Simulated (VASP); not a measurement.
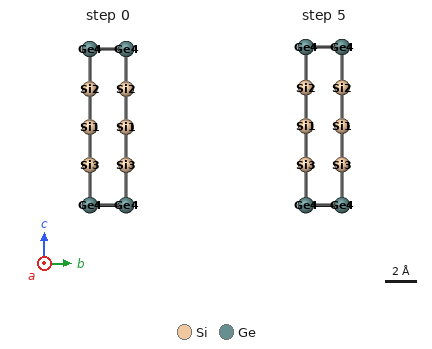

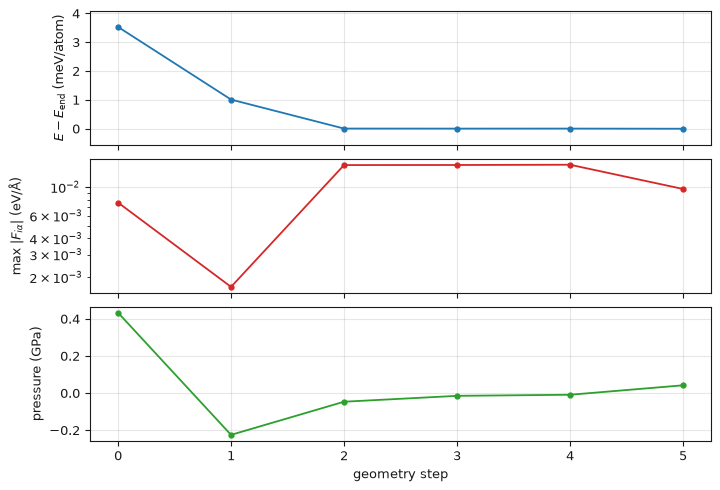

First and last geometry of a relaxation of solid Si$_{3}$Ge (a generated structure, set up in P6/mmm), with the history of the run. Style: ball-and-stick. Shown: the cell of the calculation, along the a axis.

The run lets cell and atoms move.

These are results of Kohn-Sham DFT of a periodic cell, PBE, VASP PAW PBE potentials, recommended (VASP 6.6.1), not measurements.

Input
```
SYSTEM = Si3Ge
ALGO = Normal
EDIFF = 1E-6
EDIFFG = -0.01
ENCUT = 600
GGA = PE
IBRION = 2
ISIF = 3
ISMEAR = 0
LASPH = .True.
LCHARG = .False.
LREAL = .False.
LWAVE = .False.
NELM = 80
NSW = 40
PREC = Accurate
SIGMA = 0.05
```

Command:
```bash
cat potpaw_PBE.64/Si/POTCAR potpaw_PBE.64/Ge_d/POTCAR > POTCAR
mpirun -np 1 vasp_std > vasp.out
```

Question: Read the history and describe the run.

Answer: It converged. Over 5 geometry steps the energy falls by 3.5 meV per atom. The largest force component goes from 0.0076 to 0.0097 eV/Å. The pressure goes from 0.43 to 0.04 GPa. No atom moves by more than 0.005 Å relative to the cell. The drawn cell changes as follows: a = b 2.715 → 2.703 Å (−0.5 %), c 10.111 → 10.240 Å (+1.3 %); the volume changes by +0.4 %. Among the contacts that change: Si2–Ge4 2.593 → 2.626 Å, Si1–Si2 2.463 → 2.494 Å, Ge4–Ge4 2.715 → 2.703 Å. The space group stays P6/mmm (No. 191).

The PBE cell relaxation behind this (4 atoms in its input) took 1.7 min of wall time on one MPI rank of Intel Xeon Platinum 8259CL (Skylake/Cascade Lake). The host was shared with other jobs.

Follow-up:

There is a warning in the output of the VASP run above:

```
Your highest band is occupied at some k-points! Unless you are
performing a calculation for an insulator or semiconductor, without
unoccupied bands, you have included TOO FEW BANDS!! Please increase
the parameter NBANDS in file INCAR to ensure that the highest band
is unoccupied at all k-points. It is always recommended to include
a few unoccupied bands to accelerate the convergence of
molecular-dynamics runs (even for insulators or semiconductors),
since the presence of unoccupied bands improves wavefunction
prediction and helps to suppress 'band-crossings'.
```

With 17 bands the highest one wasn't always empty. A run without an empty band can't tell whether further states should be occupied, and if they should, its results are off.

The run was repeated with this line in the INCAR, and nothing else changed:

```
NBANDS = 24
```

The warning no longer appears.

|  | first run | second run |
| --- | --- | --- |
| relaxed length of the first cell vector (Å) | 2.703 | 2.702 |
| relaxed length of the third cell vector (Å) | 10.240 | 10.242 |

Here the values hardly move, which could only be known by checking. The table's cell vectors are those of the input file, which needn't be the axes named or drawn above.

Both runs used VASP 6.6.1, the later one in a build with local bug fixes. The second took 74 s on one core of an Intel Xeon 6975P-C, on a shared host.
